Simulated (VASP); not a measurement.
# Geometry relaxation, with input and output: SiC3 (part 1 of 3)

The run: geometry relaxation of SiC3 (R3m, 4 atoms in the cell). Method and program: Kohn-Sham DFT of a periodic cell, LDA, VASP PAW LDA potentials, recommended, no spin polarisation (VASP 6.6.1).

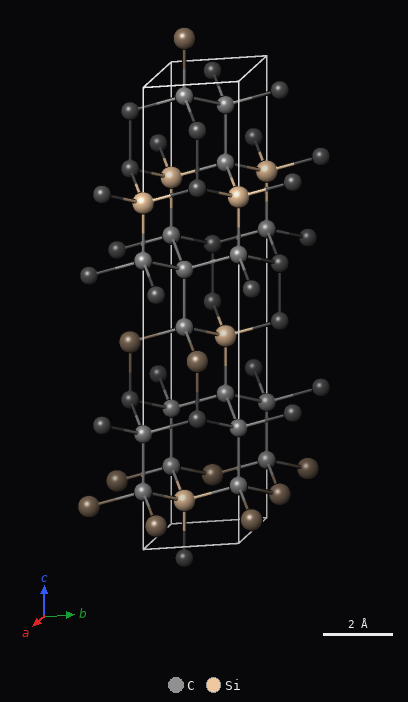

Fig. 1: The starting structure (ball-and-stick view of the cell 3 times as large as that of the calculation, set on its symmetry axes, seen slightly off an axis; neighbours outside the cell are drawn fainter). Near neighbours in the crystal (not all of them lie inside the picture): C has 1 C at 1.75 Å and 3 Si at 1.75 Å; C has 3 C at 1.75 Å and 1 Si at 1.75 Å; C has 4 C at 1.75 Å; Si has 4 C at 1.75 Å.

**INCAR**
```
SYSTEM = SiC3
  PREC = Accurate
  ENCUT = 300
  EDIFF = 1E-6
  ISMEAR = 0
  SIGMA = 0.02
  LREAL = .False.
  LASPH = .True.
  NELM = 60
  ALGO = Normal
  ISIF = 3
  LWAVE = .False.
  LCHARG = .False.
  GGA = CA
  IBRION = 2
  NSW = 40
  EDIFFG = -0.005
```

**KPOINTS**
```
Automatic mesh
0
Gamma
  5 5 5
  0 0 0
```

**POSCAR**
```
SiC3
1.0
    0.0000000000     -2.0179903000     -2.0179903000
   -2.0179903000      0.0000000000     -2.0179903000
    2.0179903000      2.0179903000     -4.0359806000
C Si
3 1
Direct
    0.8750000000      0.8750000000      0.3750000000
    0.3750000000      0.3750000000      0.8750000000
    0.7500000000      0.7500000000      0.7500000000
    0.2500000000      0.2500000000      0.2500000000
```

Machine: 1 thread of Intel Xeon @ 2.50GHz (Skylake/Cascade Lake), 64 GiB of memory available, shared host.

Run as:
```bash
mpirun -np 1 vasp_std > vasp.out
```

**OSZICAR**
```
N       E                     dE             d eps       ncg     rms          rms(c)
DAV:   1     0.131363229397E+02    0.13136E+02   -0.57082E+03   456   0.791E+02
DAV:   2    -0.348329449058E+02   -0.47969E+02   -0.45359E+02   680   0.162E+02
DAV:   3    -0.366047684532E+02   -0.17718E+01   -0.17597E+01   604   0.311E+01
DAV:   4    -0.366236680667E+02   -0.18900E-01   -0.18884E-01   544   0.358E+00
DAV:   5    -0.366241135177E+02   -0.44545E-03   -0.44518E-03   600   0.475E-01    0.122E+01
DAV:   6    -0.341185507985E+02    0.25056E+01   -0.53280E+00   564   0.197E+01    0.553E+00
DAV:   7    -0.338863986020E+02    0.23215E+00   -0.11013E+00   556   0.848E+00    0.307E+00
DAV:   8    -0.338343497391E+02    0.52049E-01   -0.88103E-02   548   0.246E+00    0.837E-01
DAV:   9    -0.338325722529E+02    0.17775E-02   -0.10269E-02   596   0.932E-01    0.202E-01
DAV:  10    -0.338324090653E+02    0.16319E-03   -0.10776E-03   640   0.317E-01    0.684E-02
DAV:  11    -0.338323939341E+02    0.15131E-04   -0.18884E-04   560   0.115E-01    0.295E-02
DAV:  12    -0.338323932627E+02    0.67139E-06   -0.10241E-05   576   0.295E-02    0.774E-03
DAV:  13    -0.338323931910E+02    0.71670E-07   -0.10482E-06   340   0.100E-02
   1 F= -.33832393E+02 E0= -.33832393E+02  d E =-.338324E+02
       N       E                     dE             d eps       ncg     rms          rms(c)
DAV:   1    -0.342365388578E+02   -0.40415E+00   -0.26685E+02   456   0.147E+02    0.630E+00
DAV:   2    -0.342322174758E+02    0.43214E-02   -0.73838E+00   600   0.262E+01    0.242E+00
DAV:   3    -0.341333160864E+02    0.98901E-01   -0.58898E-01   528   0.643E+00    0.976E-01
DAV:   4    -0.341259240275E+02    0.73921E-02   -0.72904E-02   548   0.233E+00    0.646E-01
DAV:   5    -0.341231068003E+02    0.28172E-02   -0.45500E-03   576   0.571E-01    0.285E-01
DAV:   6    -0.341229335031E+02    0.17330E-03   -0.74861E-04   536   0.241E-01    0.113E-01
DAV:   7    -0.341229273482E+02    0.61548E-05   -0.40439E-05   560   0.554E-02    0.529E-02
DAV:   8    -0.341229213354E+02    0.60129E-05   -0.23240E-05   544   0.427E-02    0.892E-03
DAV:   9    -0.341229211854E+02    0.14992E-06   -0.27101E-06   412   0.155E-02
   2 F= -.34122921E+02 E0= -.34122921E+02  d E =-.290528E+00
       N       E                     dE             d eps       ncg     rms          rms(c)
DAV:   1    -0.347418660007E+02   -0.61894E+00   -0.54006E+01   456   0.644E+01    0.239E+00
DAV:   2    -0.347309912433E+02    0.10875E-01   -0.76149E-01   596   0.795E+00    0.120E+00
DAV:   3    -0.347125812846E+02    0.18410E-01   -0.43902E-02   552   0.190E+00    0.646E-01
DAV:   4    -0.347083752272E+02    0.42061E-02   -0.11759E-02   548   0.872E-01    0.162E-01
DAV:   5    -0.347081175309E+02    0.25770E-03   -0.64486E-04   572   0.222E-01    0.758E-02
DAV:   6    -0.347080946508E+02    0.22880E-04   -0.12899E-04   548   0.935E-02    0.407E-02
DAV:   7    -0.347080916281E+02    0.30228E-05   -0.81171E-06   560   0.284E-02    0.154E-02
DAV:   8    -0.347080912948E+02    0.33326E-06   -0.39748E-06   512   0.169E-02
   3 F= -.34708091E+02 E0= -.34708091E+02  d E =-.875698E+00
       N       E                     dE             d eps       ncg     rms          rms(c)
DAV:   1    -0.345054583412E+02    0.20263E+00   -0.61372E+01   476   0.705E+01    0.281E+00
DAV:   2    -0.344180935326E+02    0.87365E-01   -0.94515E-01   584   0.944E+00    0.122E+00
DAV:   3    -0.343844229221E+02    0.33671E-01   -0.10433E-01   528   0.328E+00    0.364E-01
DAV:   4    -0.343835539866E+02    0.86894E-03   -0.17343E-02   548   0.111E+00    0.287E-01
DAV:   5    -0.343833494682E+02    0.20452E-03   -0.69132E-04   564   0.247E-01    0.142E-01
DAV:   6    -0.343833284596E+02    0.21009E-04   -0.20107E-04   580   0.126E-01    0.315E-02
DAV:   7    -0.343833267023E+02    0.17573E-05   -0.15884E-05   556   0.418E-02    0.104E-02
DAV:   8    -0.343833267018E+02    0.55297E-09   -0.22525E-06   384   0.136E-02
   4 F= -.34383327E+02 E0= -.34383327E+02  d E =0.324765E+00
       N       E                     dE             d eps       ncg     rms          rms(c)
DAV:   1    -0.348602690819E+02   -0.47694E+00   -0.25369E+01   480   0.465E+01    0.180E+00
DAV:   2    -0.348329672544E+02    0.27302E-01   -0.40473E-01   588   0.592E+00    0.843E-01
DAV:   3    -0.348177247162E+02    0.15243E-01   -0.36979E-02   520   0.196E+00    0.307E-01
DAV:   4    -0.348166996474E+02    0.10251E-02   -0.76373E-03   580   0.745E-01    0.140E-01
DAV:   5    -0.348165829886E+02    0.11666E-03   -0.41791E-04   556   0.190E-01    0.470E-02
DAV:   6    -0.348165787830E+02    0.42055E-05   -0.64966E-05   580   0.734E-02    0.198E-02
DAV:   7    -0.348165782639E+02    0.51915E-06   -0.33401E-06   540   0.191E-02
   5 F= -.34816578E+02 E0= -.34816578E+02  d E =-.108487E+00
       N       E                     dE             d eps       ncg     rms          rms(c)
DAV:   1    -0.348385804302E+02   -0.22002E-01   -0.19887E+00   456   0.129E+01    0.679E-01
DAV:   2    -0.348283722362E+02    0.10208E-01   -0.36201E-02   592   0.174E+00    0.398E-01
DAV:   3    -0.348228272531E+02    0.55450E-02   -0.10303E-02   520   0.954E-01    0.757E-02
DAV:   4    -0.348228620848E+02   -0.34832E-04   -0.13574E-03   572   0.298E-01    0.449E-02
DAV:   5    -0.348228504030E+02    0.11682E-04   -0.28923E-05   572   0.497E-02    0.264E-02
DAV:   6    -0.348228454028E+02    0.50002E-05   -0.88602E-06   572   0.266E-02    0.392E-03
DAV:   7    -0.348228452945E+02    0.10831E-06   -0.10899E-06   312   0.961E-03
   6 F= -.34822845E+02 E0= -.34822845E+02  d E =-.626703E-02
       N       E                     dE             d eps       ncg     rms          rms(c)
DAV:   1    -0.348359020884E+02   -0.13057E-01   -0.37881E-01   460   0.567E+00    0.293E-01
DAV:   2    -0.348340500432E+02    0.18520E-02   -0.68576E-03   592   0.756E-01    0.172E-01
DAV:   3    -0.348330290464E+02    0.10210E-02   -0.20039E-03   544   0.424E-01    0.298E-02
DAV:   4    -0.348330374951E+02   -0.84487E-05   -0.25794E-04   560   0.132E-01    0.198E-02
DAV:   5    -0.348330355394E+02    0.19557E-05   -0.57446E-06   568   0.218E-02    0.114E-02
DAV:   6    -0.348330345789E+02    0.96057E-06   -0.15297E-06   356   0.120E-02
   7 F= -.34833035E+02 E0= -.34833035E+02  d E =-.164563E-01
       N       E                     dE             d eps       ncg     rms          rms(c)
DAV:   1    -0.348341861869E+02   -0.11506E-02   -0.89952E-02   520   0.267E+00    0.193E-01
DAV:   2    -0.348336638952E+02    0.52229E-03   -0.23356E-03   576   0.462E-01    0.927E-02
DAV:   3    -0.348334041833E+02    0.25971E-03   -0.40712E-04   580   0.198E-01    0.255E-02
DAV:   4    -0.348333940422E+02    0.10141E-04   -0.67133E-05   568   0.721E-02    0.990E-03
DAV:   5    -0.348333934154E+02    0.62683E-06   -0.57485E-06   572   0.213E-02
   8 F= -.34833393E+02 E0= -.34833393E+02  d E =-.358837E-03
       N       E                     dE             d eps       ncg     rms          rms(c)
DAV:   1    -0.348337754456E+02   -0.38140E-03   -0.13769E-02   520   0.104E+00    0.748E-02
DAV:   2    -0.348336931053E+02    0.82340E-04   -0.35733E-04   576   0.181E-01    0.365E-02
DAV:   3    -0.348336533474E+02    0.39758E-04   -0.63315E-05   580   0.779E-02    0.103E-02
DAV:   4    -0.348336517857E+02    0.15618E-05   -0.10642E-05   556   0.286E-02    0.383E-03
DAV:   5    -0.348336516919E+02    0.93729E-07   -0.81199E-07   316   0.845E-03
   9 F= -.34833652E+02 E0= -.34833652E+02  d E =-.617113E-03
       N       E                     dE             d eps       ncg     rms          rms(c)
DAV:   1    -0.348337103525E+02   -0.58567E-04   -0.18478E-02   504   0.123E+00    0.433E-02
DAV:   2    -0.348336894302E+02    0.20922E-04   -0.26705E-04   588   0.154E-01    0.196E-02
DAV:   3    -0.348336813884E+02    0.80418E-05   -0.24359E-05   556   0.466E-02    0.745E-03
DAV:   4    -0.348336808525E+02    0.53587E-06   -0.53364E-06   524   0.183E-02
  10 F= -.34833681E+02 E0= -.34833681E+02  d E =-.291606E-04
       N       E                     dE             d eps       ncg     rms          rms(c)
DAV:   1    -0.348337265112E+02   -0.45123E-04   -0.34610E-03   500   0.531E-01    0.182E-02
DAV:   2    -0.348337222131E+02    0.42981E-05   -0.51169E-05   596   0.675E-02    0.867E-03
DAV:   3    -0.348337206999E+02    0.15132E-05   -0.46945E-06   544   0.204E-02    0.331E-03
DAV:   4    -0.348337206097E+02    0.90245E-07   -0.97503E-07   308   0.803E-03
  11 F= -.34833721E+02 E0= -.34833721E+02  d E =-.689177E-04
       N       E                     dE             d eps       ncg     rms          rms(c)
DAV:   1    -0.348337205863E+02    0.11361E-06   -0.22031E-06   440   0.137E-02    0.101E-03
DAV:   2    -0.348337205860E+02    0.28490E-09   -0.24620E-08   240   0.152E-03
  12 F= -.34833721E+02 E0= -.34833721E+02  d E =-.688941E-04
       N       E                     dE             d eps       ncg     rms          rms(c)
DAV:   1    -0.348337216592E+02   -0.10729E-05   -0.66267E-05   456   0.788E-02    0.492E-03
DAV:   2    -0.348337215103E+02    0.14894E-06   -0.20608E-06   560   0.132E-02
  13 F= -.34833722E+02 E0= -.34833722E+02  d E =-.924250E-06
```

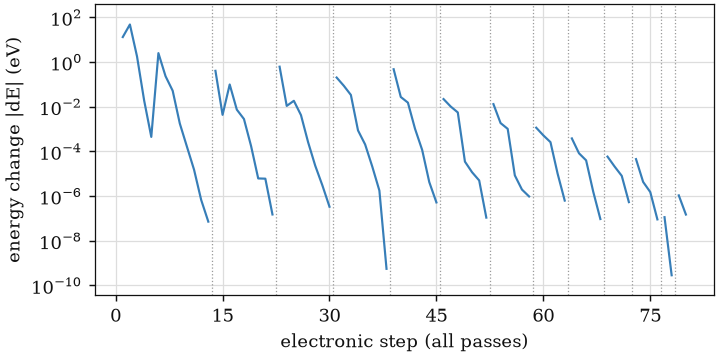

Fig. 2: Convergence of the self-consistent field: energy change |dE| against the electronic step. Each stretch between dotted lines is the SCF of one geometry step of a relaxation. The 13 ionic steps take 2 to 13 electronic steps each. The density is held fixed in the first few steps, and dE rises again when its update begins.

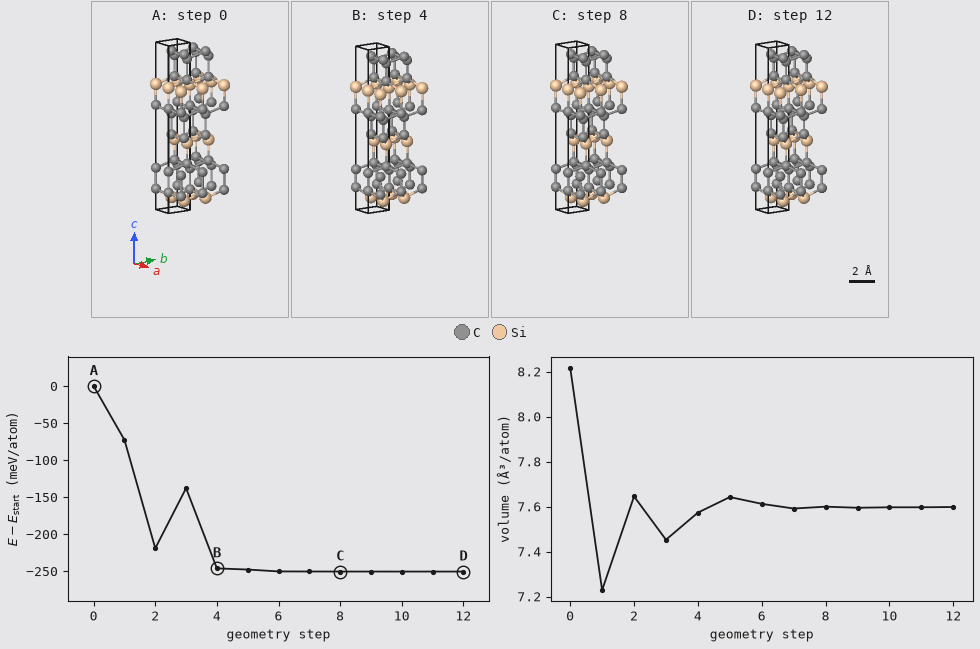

Fig. 3: Frames of the relaxation (ball-and-stick view of the cell 3 times as large as that of the calculation, set on its symmetry axes, repeated 2 × 2 × 1, seen slightly off an axis) above the curves, on which the letters mark them (steps are counted from 0).

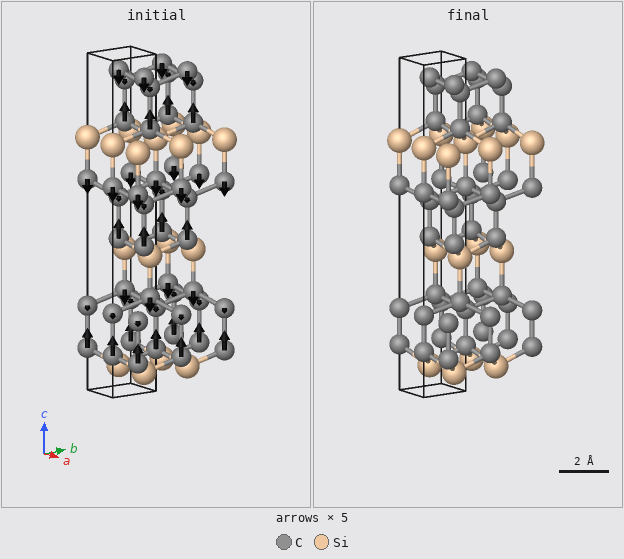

Fig. 4: Before (left) and after (right) the relaxation, at one scale (ball-and-stick view of the cell 3 times as large as that of the calculation, set on its symmetry axes, repeated 2 × 2 × 1, seen slightly off an axis). The black arrows give the displacements (without the part carried along by the change of the cell), magnified 5 times. The largest move relative to the cell is that of C1, 0.17 Å. By element the largest moves are C 0.17 Å, Si 0.01 Å. The volume changes by −7.5 %, with a = b 2.854 → 2.763 Å (−3.2 %), c 13.981 → 13.790 Å (−1.4 %). Distances before and after: C1–C3 1.748 → 1.508 Å, C2–Si4 1.748 → 1.857 Å, C2–C3 1.748 → 1.671 Å, C1–Si4 1.748 → 1.757 Å. Among the angles that change: Si4–C1–Si4 109.5° → 103.7°, C1–Si4–C1 109.5° → 103.7°, C1–Si4–C2 109.5° → 114.8°. The space group stays R3m (No. 160). Over 12 geometry steps the energy falls by 250 meV per atom. (Atoms are counted from 1 in the order of the input.)

**Parts of OUTCAR**
```
SYSTEM = SiC3
   PREC = Accurate
   ENCUT = 300
   EDIFF = 1E-6
   ISMEAR = 0
   LREAL = .False.
   LASPH = .True.
   NELM = 60
   ISIF = 3
   GGA = CA
   IBRION = 2
   NSW = 40
   EDIFFG = -0.005

 ion  position               nearest neighbor table
   1  0.875  0.875  0.375-   3 1.75   4 1.75   4 1.75   4 1.75
   2  0.375  0.375  0.875-   3 1.75   4 1.75   3 1.75   3 1.75
   3  0.750  0.750  0.750-   2 1.75   2 1.75   1 1.75   2 1.75
   4  0.250  0.250  0.250-   1 1.75   1 1.75   1 1.75   2 1.75

  LATTYP: Found a trigonal (rhomboedric) cell.
 ALAT       =     4.9430465409
 COS(alpha) =     0.8333333333

  Lattice vectors:

 A1 = (   2.0179903000,   4.0359806000,  -2.0179903000)
 A2 = (   4.0359806000,   2.0179903000,  -2.0179903000)
 A3 = (   2.0179903000,   2.0179903000,  -4.0359806000)

Analysis of symmetry for initial positions (statically):
=====================================================================
 Subroutine PRICEL returns:
 Original cell was already a primitive cell.

 Routine SETGRP: Setting up the symmetry group for a
 trigonal (rhombohedral) supercell.

 Subroutine GETGRP returns: Found  6 space group operations
 (whereof  6 operations were pure point group operations)
 out of a pool of 12 trial point group operations.

The static configuration has the point symmetry C_3v.

Analysis of symmetry for dynamics (positions and initial velocities):
=====================================================================
 Subroutine PRICEL returns:
 Original cell was already a primitive cell.

 Routine SETGRP: Setting up the symmetry group for a
 trigonal (rhombohedral) supercell.

 Subroutine GETGRP returns: Found  6 space group operations
 (whereof  6 operations were pure point group operations)
 out of a pool of 12 trial point group operations.

The dynamic configuration has the point symmetry C_3v.

 Subroutine INISYM returns: Found  6 space group operations
 (whereof  6 operations are pure point group operations),
 and found     1 'primitive' translations

----------------------------------------------------------------------------------------

                                     Primitive cell

  volume of cell :      32.8713

  direct lattice vectors                    reciprocal lattice vectors
     0.000000000 -2.017990300 -2.017990300     0.123885630 -0.371656891 -0.123885630
    -2.017990300  0.000000000 -2.017990300    -0.371656891  0.123885630 -0.123885630
     2.017990300  2.017990300 -4.035980600     0.123885630  0.123885630 -0.123885630

  length of vectors
     2.853869251  2.853869251  4.943046541     0.410882152  0.410882152  0.214576206

  position of ions in fractional coordinates (direct lattice)
     0.875000000  0.875000000  0.375000000
     0.375000000  0.375000000  0.875000000
     0.750000000  0.750000000  0.750000000
     0.250000000  0.250000000  0.250000000

  ion indices of the primitive-cell ions
   primitive index   ion index
                 1           1
                 2           2
                 3           3
                 4           4

----------------------------------------------------------------------------------------

 KPOINTS: Automatic mesh

Automatic generation of k-mesh.
 Grid dimensions read from file:
 generate k-points for:    5    5    5

 Generating k-lattice:

  Cartesian coordinates                     Fractional coordinates (reciprocal lattice)
     0.024777126 -0.074331378 -0.024777126     0.200000000  0.000000000 -0.000000000
    -0.074331378  0.024777126 -0.024777126     0.000000000  0.200000000 -0.000000000
     0.024777126  0.024777126 -0.024777126     0.000000000  0.000000000  0.200000000

  Length of vectors
     0.082176430  0.082176430  0.042915241

  Shift w.r.t. Gamma in fractional coordinates (k-lattice)
     0.000000000  0.000000000  0.000000000

 Subroutine IBZKPT returns following result:
 ===========================================

 Found     19 irreducible k-points:
```

(Continued in part 2 of 3.)

Time and hardware: the LDA cell relaxation behind this (4 atoms in its input) took 18 s of wall time on one MPI rank of Intel Xeon Platinum 8259CL (Skylake/Cascade Lake). The machine was shared with other jobs.

Checking the settings:

A setting needs another look in the VASP run above. ENCUT = 300 eV lies below the default cutoff (ENMAX) of the C potential. An incomplete basis shows most in the stress, where it acts as a false pressure (Pulay stress), and so also in a relaxed cell. The usual choice for stresses is about 1.3 times the largest ENMAX.

So the calculation was run again with this line in the INCAR, and nothing else changed:

```
ENCUT = 520
```

|  | first run | second run |
| --- | --- | --- |
| relaxed volume per atom (Å³) | 7.60 | 7.90 |
| relaxed length of the first cell vector (Å) | 2.763 | 2.804 |
| relaxed length of the third cell vector (Å) | 4.866 | 4.917 |
| gap on the k mesh (eV) | 1.32 | 1.44 |

With the change the relaxed volume per atom grows by 0.30 Å³ (3.9 %) and the gap rises by 0.12 eV. As far as this setting goes, the second run's values are the better ones. The other settings and the input cell are as before, and weren't tested. The table's cell vectors are those of the input file, which needn't be the axes named or drawn above.

Both runs used VASP 6.6.1, the later one in a build with local bug fixes that don't change this comparison. The second took 23 s on one core of an Intel Xeon 6975P-C, on a shared host.
